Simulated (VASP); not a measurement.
**Geometry relaxation, with input and output: Nb (part 3 of 3)**

Nb (Im-3m, 1 atom in the cell); Kohn-Sham DFT of a periodic cell, PBE, VASP PAW PBE potentials, recommended, no spin polarisation (VASP 6.6.1); cutoff 230 eV, 18×18×18 k-mesh, methfessel-paxton of 0.1 eV. The structure was built on a prototype by a generator; it need not be a known phase.

Geometry of the input (Å; fractional positions):
```
-1.6350  1.6350  1.6350
1.6350  -1.6350  1.6350
1.6350  1.6350  -1.6350
Nb 0.0000  0.0000  0.0000
```

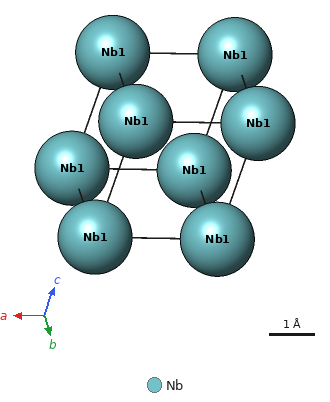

**Figure 1.** The geometry at step 3, counting from 0 (spheres-only view of the cell of the calculation, seen at an oblique angle; atoms are numbered from 1 in the order of the input).

## Parts of OUTCAR, continued
```
  FORCE on cell =-STRESS in cart. coord.  units (eV):
  Direction    XX          YY          ZZ          XY          YZ          ZX
  --------------------------------------------------------------------------------------
  -------------------------------------------------------------------------------------
  Total       -0.1011224     -0.1011224     -0.1011224     -0.0000000      0.0000000      0.0000000
  in kB       -9.7203943     -9.7203943     -9.7203943     -0.0000000      0.0000000      0.0000000
  external PRESSURE =      -9.7203943 kB  Pullay stress =       0.0000000 kB

 VOLUME and BASIS-vectors are now :
 -----------------------------------------------------------------------------
  energy-cutoff  :      230.00
  volume of cell :       16.67
      direct lattice vectors                 reciprocal lattice vectors
    -1.609179985  1.609179985  1.609179985     0.000000000  0.310717263  0.310717263
     1.609179985 -1.609179985  1.609179985     0.310717263  0.000000000  0.310717263
     1.609179985  1.609179985 -1.609179985     0.310717263  0.310717263  0.000000000

 POSITION                                       TOTAL-FORCE (eV/Angst)
 -----------------------------------------------------------------------------------
      0.00000     -0.00000      0.00000        -0.000000      0.000000     -0.000000
 -----------------------------------------------------------------------------------
    total drift:                               -0.000000     -0.000000      0.000000

  FREE ENERGIE OF THE ION-ELECTRON SYSTEM (eV)
  ---------------------------------------------------
  free  energy   TOTEN  =       -10.2257020815 eV

  energy  without entropy=      -10.2258535825  energy(sigma->0) =      -10.22575258

--------------------------------------- Ionic step        4  -------------------------------------------

 number of electron      13.0000011 magnetization

------------------------ aborting loop because EDIFF is reached ----------------------------------------

  FORCE on cell =-STRESS in cart. coord.  units (eV):
  Direction    XX          YY          ZZ          XY          YZ          ZX
  --------------------------------------------------------------------------------------
  -------------------------------------------------------------------------------------
  Total       -0.0062862     -0.0062862     -0.0062862     -0.0000000     -0.0000000      0.0000000
  in kB       -0.6060492     -0.6060492     -0.6060492     -0.0000000     -0.0000000      0.0000000
  external PRESSURE =      -0.6060492 kB  Pullay stress =       0.0000000 kB

 VOLUME and BASIS-vectors are now :
 -----------------------------------------------------------------------------
  energy-cutoff  :      230.00
  volume of cell :       16.62
      direct lattice vectors                 reciprocal lattice vectors
    -1.607594854  1.607594854  1.607594854     0.000000000  0.311023638  0.311023638
     1.607594854 -1.607594854  1.607594854     0.311023638  0.000000000  0.311023638
     1.607594854  1.607594854 -1.607594854     0.311023638  0.311023638  0.000000000

 POSITION                                       TOTAL-FORCE (eV/Angst)
 -----------------------------------------------------------------------------------
      0.00000      3.21519      0.00000        -0.000000     -0.000000      0.000000
 -----------------------------------------------------------------------------------
    total drift:                               -0.000000      0.000000      0.000000

  FREE ENERGIE OF THE ION-ELECTRON SYSTEM (eV)
  ---------------------------------------------------
  free  energy   TOTEN  =       -10.2258615814 eV

  energy  without entropy=      -10.2259712260  energy(sigma->0) =      -10.22589813

--------------------------------------- Ionic step        5  -------------------------------------------

 number of electron      13.0000011 magnetization

------------------------ aborting loop because EDIFF is reached ----------------------------------------

  FORCE on cell =-STRESS in cart. coord.  units (eV):
  Direction    XX          YY          ZZ          XY          YZ          ZX
  --------------------------------------------------------------------------------------
  -------------------------------------------------------------------------------------
  Total        0.0283340      0.0283340      0.0283340      0.0000000      0.0000000      0.0000000
  in kB        2.7344726      2.7344726      2.7344726      0.0000000      0.0000000      0.0000000
  external PRESSURE =       2.7344726 kB  Pullay stress =       0.0000000 kB

 VOLUME and BASIS-vectors are now :
 -----------------------------------------------------------------------------
  energy-cutoff  :      230.00
  volume of cell :       16.60
      direct lattice vectors                 reciprocal lattice vectors
    -1.607046750  1.607046750  1.607046750     0.000000000  0.311129717  0.311129717
     1.607046750 -1.607046750  1.607046750     0.311129717  0.000000000  0.311129717
     1.607046750  1.607046750 -1.607046750     0.311129717  0.311129717  0.000000000

 POSITION                                       TOTAL-FORCE (eV/Angst)
 -----------------------------------------------------------------------------------
      0.00000     -0.00000      0.00000         0.000000     -0.000000      0.000000
 -----------------------------------------------------------------------------------
    total drift:                               -0.000000     -0.000000     -0.000000

  FREE ENERGIE OF THE ION-ELECTRON SYSTEM (eV)
  ---------------------------------------------------
  free  energy   TOTEN  =       -10.2258505704 eV

  energy  without entropy=      -10.2259461029  energy(sigma->0) =      -10.22588241

--------------------------------------- Ionic step        6  -------------------------------------------

 number of electron      13.0000011 magnetization

------------------------ aborting loop because EDIFF is reached ----------------------------------------

  FORCE on cell =-STRESS in cart. coord.  units (eV):
  Direction    XX          YY          ZZ          XY          YZ          ZX
  --------------------------------------------------------------------------------------
  -------------------------------------------------------------------------------------
  Total       -0.0879520     -0.0879520     -0.0879520     -0.0000000      0.0000000     -0.0000000
  in kB       -8.4589484     -8.4589484     -8.4589484     -0.0000000      0.0000000     -0.0000000
  external PRESSURE =      -8.4589484 kB  Pullay stress =       0.0000000 kB

 VOLUME and BASIS-vectors are now :
 -----------------------------------------------------------------------------
  energy-cutoff  :      230.00
  volume of cell :       16.66
      direct lattice vectors                 reciprocal lattice vectors
    -1.608891193  1.608891193  1.608891193     0.000000000  0.310773036  0.310773036
     1.608891193 -1.608891193  1.608891193     0.310773036  0.000000000  0.310773036
     1.608891193  1.608891193 -1.608891193     0.310773036  0.310773036  0.000000000

 POSITION                                       TOTAL-FORCE (eV/Angst)
 -----------------------------------------------------------------------------------
     -1.60889      1.60889      1.60889         0.000000     -0.000000      0.000000
 -----------------------------------------------------------------------------------
    total drift:                                0.000000      0.000000     -0.000000

  FREE ENERGIE OF THE ION-ELECTRON SYSTEM (eV)
  ---------------------------------------------------
  free  energy   TOTEN  =       -10.2257467404 eV

  energy  without entropy=      -10.2258908128  energy(sigma->0) =      -10.22579476

--------------------------------------- Ionic step        7  -------------------------------------------

 number of electron      13.0000011 magnetization

 Free energy of the ion-electron system (eV)
  ---------------------------------------------------
  ext. energy  EPLUGINS =         0.00000000
  ---------------------------------------------------
  free energy    TOTEN  =       -10.22586221 eV

  energy without entropy =      -10.22596914  energy(sigma->0) =      -10.22589786

 E-fermi :  12.4127     XC(G=0): -12.9189

 val. band max:       12.4112890269   @ k =  -0.3333   0.4444   0.1667
 cond. band min:      12.4161712606   @ k =   0.2778   0.1111   0.0000
 fundamental gap:      0.0048822337
 Fermi energy:        12.4126863287

 k-point     1 :       0.0000    0.0000    0.0000
  band No.  band energies     occupation
      1     -41.9410      2.00000
      2     -17.0555      2.00000
      3     -17.0555      2.00000
      4     -17.0555      2.00000
      5       6.4334      2.00000
      6      12.7210     -0.00012
      7      12.7210     -0.00012
      8      12.7210     -0.00012
      9      15.9620      0.00000
     10      15.9620      0.00000

 k-point     2 :       0.0556    0.0000    0.0000
  band No.  band energies     occupation
      1     -41.9308      2.00000
      2     -17.1120      2.00000
      3     -17.0725      2.00000
      4     -17.0556      2.00000
      5       6.5830      2.00000
      6      12.6324     -0.00804
      7      12.7027     -0.00032
      8      12.8578     -0.00000
      9      15.8286      0.00000
     10      16.0004      0.00000

 k-point     3 :       0.1111    0.0000    0.0000
  band No.  band energies     occupation
      1     -41.9022      2.00000
      2     -17.2736      2.00000
      3     -17.1210      2.00000
      4     -17.0570      2.00000
      5       6.9843      2.00000
      6      12.3885      1.39596
      7      12.6248     -0.01061
      8      13.2635     -0.00000
      9      15.5209      0.00000
     10      16.0063      0.00000

 k-point     4 :       0.1667    0.0000    0.0000
  band No.  band energies     occupation
      1     -41.8582      2.00000
      2     -17.5160      2.00000
      3     -17.1945      2.00000
      4     -17.0588      2.00000
      5       7.5695      2.00000
      6      12.0431      2.00000
      7      12.4367      0.60589
      8      13.9226     -0.00000
      9      15.3040      0.00000
     10      16.0453      0.00000

 k-point     5 :       0.2222    0.0000    0.0000
  band No.  band energies     occupation
      1     -41.8040      2.00000
      2     -17.8072      2.00000
      3     -17.2835      2.00000
      4     -17.0620      2.00000
      5       8.1825      2.00000
      6      11.6522      2.00000
      7      12.2613      2.05406
      8      14.7972      0.00000
      9      15.3148      0.00000
     10      16.0632      0.00000

 [... the levels of 18 k-points are left out ...]

 k-point    24 :       0.3889    0.1111    0.0000
  band No.  band energies     occupation
      1     -41.6019      2.00000
      2     -18.6799      2.00000
      3     -17.6459      2.00000
      4     -17.1486      2.00000
      5       8.7832      2.00000
      6      10.6284      2.00000
      7      13.7651     -0.00000
      8      15.8624      0.00000
      9      17.0823      0.00000
     10      19.9746      0.00000

 [... further k-points ...]

------------------------ aborting loop because EDIFF is reached ----------------------------------------

  FORCE on cell =-STRESS in cart. coord.  units (eV):
  Direction    XX          YY          ZZ          XY          YZ          ZX
  --------------------------------------------------------------------------------------
  -------------------------------------------------------------------------------------
  Total        0.0004455      0.0004455      0.0004455     -0.0000000      0.0000000      0.0000000
  in kB        0.0429545      0.0429545      0.0429545     -0.0000000      0.0000000      0.0000000
  external PRESSURE =       0.0429545 kB  Pullay stress =       0.0000000 kB

 VOLUME and BASIS-vectors are now :
 -----------------------------------------------------------------------------
  energy-cutoff  :      230.00
  volume of cell :       16.62
      direct lattice vectors                 reciprocal lattice vectors
    -1.607490144  1.607490144  1.607490144     0.000000000  0.311043898  0.311043898
     1.607490144 -1.607490144  1.607490144     0.311043898  0.000000000  0.311043898
     1.607490144  1.607490144 -1.607490144     0.311043898  0.311043898  0.000000000

 POSITION                                       TOTAL-FORCE (eV/Angst)
 -----------------------------------------------------------------------------------
      0.00000     -0.00000      0.00000         0.000000     -0.000000     -0.000000
 -----------------------------------------------------------------------------------
    total drift:                               -0.000000     -0.000000     -0.000000

  FREE ENERGIE OF THE ION-ELECTRON SYSTEM (eV)
  ---------------------------------------------------
  free  energy   TOTEN  =       -10.2258622145 eV

  energy  without entropy=      -10.2259691373  energy(sigma->0) =      -10.22589786

 reached required accuracy - stopping structural energy minimisation
```

## CONTCAR
```
Nb
   1.00000000000000
    -1.6074901435308113    1.6074901435308113    1.6074901435308113
     1.6074901435308113   -1.6074901435308113    1.6074901435308113
     1.6074901435308113    1.6074901435308113   -1.6074901435308113
  Nb
     1
Direct
     0.0000000000000000    0.0000000000000000    0.0000000000000000

  0.00000000E+00  0.00000000E+00  0.00000000E+00
```

## Trajectory as extended XYZ (Å, eV, eV/Å), 7 frames, from step=0 to step=6
```
1
Lattice="-1.6350 1.6350 1.6350 1.6350 -1.6350 1.6350 1.6350 1.6350 -1.6350" Properties=species:S:1:pos:R:3:forces:R:3 step=0 energy=-10.18093
Nb    0.0000    0.0000    0.0000    0.0000   0.0000   0.0000
1
Lattice="-1.4940 1.4940 1.4940 1.4940 -1.4940 1.4940 1.4940 1.4940 -1.4940" Properties=species:S:1:pos:R:3:forces:R:3 step=1 energy=-9.43620
Nb    0.0000    2.9880    0.0000    0.0000   0.0000   0.0000
1
Lattice="-1.6092 1.6092 1.6092 1.6092 -1.6092 1.6092 1.6092 1.6092 -1.6092" Properties=species:S:1:pos:R:3:forces:R:3 step=2 energy=-10.22570
Nb    0.0000    0.0000    0.0000    0.0000   0.0000   0.0000
1
Lattice="-1.6076 1.6076 1.6076 1.6076 -1.6076 1.6076 1.6076 1.6076 -1.6076" Properties=species:S:1:pos:R:3:forces:R:3 step=3 energy=-10.22586
Nb    0.0000    3.2152    0.0000    0.0000   0.0000   0.0000
1
Lattice="-1.6070 1.6070 1.6070 1.6070 -1.6070 1.6070 1.6070 1.6070 -1.6070" Properties=species:S:1:pos:R:3:forces:R:3 step=4 energy=-10.22585
Nb    0.0000    0.0000    0.0000    0.0000   0.0000   0.0000
1
Lattice="-1.6089 1.6089 1.6089 1.6089 -1.6089 1.6089 1.6089 1.6089 -1.6089" Properties=species:S:1:pos:R:3:forces:R:3 step=5 energy=-10.22575
Nb   -1.6089    1.6089    1.6089    0.0000   0.0000   0.0000
1
Lattice="-1.6075 1.6075 1.6075 1.6075 -1.6075 1.6075 1.6075 1.6075 -1.6075" Properties=species:S:1:pos:R:3:forces:R:3 step=6 energy=-10.22586
Nb    0.0000    0.0000    0.0000    0.0000   0.0000   0.0000
```

## Results in brief

| quantity | value |
| --- | --- |
| outcome | converged |
| space group (tolerance 0.01 Å) | Im-3m (229) |
| electrons treated | 13 |
| free energy | −10.2259 eV |
| Fermi energy | 12.413 eV |
| gap on the k-point mesh | none (metallic) |
| pressure | 0.00 GPa |
| final volume | 16.62 Å³ |
| largest force (length of the vector) at the end | under 0.001 eV/Å |
| final cell | a = 2.784 Å, b = 2.784 Å, c = 2.784 Å, α = 109.47°, β = 109.47°, γ = 109.47° |
| wall time | 56 s |
| peak memory | 0.13 GiB |

Hardware: one MPI rank of Intel Xeon Platinum 8559C (Emerald Rapids). The host was shared with other jobs.

Checking the settings:

A setting needs another look in the VASP run above. ENCUT = 230 eV lies below the default cutoff (ENMAX) of the Nb_sv potential. An incomplete basis shows most in the stress, where it acts as a false pressure (Pulay stress), and so also in a relaxed cell. The usual choice for stresses is about 1.3 times the largest ENMAX.

The run was repeated with this line in the INCAR, all else as before:

```
ENCUT = 390
```

|  | first run | second run |
| --- | --- | --- |
| relaxed volume per atom (Å³) | 16.62 | 18.04 |
| relaxed length of the first cell vector (Å) | 2.784 | 2.861 |

With the change the relaxed volume per atom grows by 1.42 Å³ (8.5 %). As far as this setting goes, the second run's values are the better ones. The other settings and the input cell are as before, and weren't tested.

Both runs used VASP 6.6.1, the later one in a build with local bug fixes that don't change this comparison. The second took 44 s on one core of an Intel Xeon 6975P-C, on a shared host.

The run was launched with:

```sh
cat potpaw_PBE.64/Nb_sv/POTCAR > POTCAR
mpirun -np 1 vasp_std > vasp.out
```
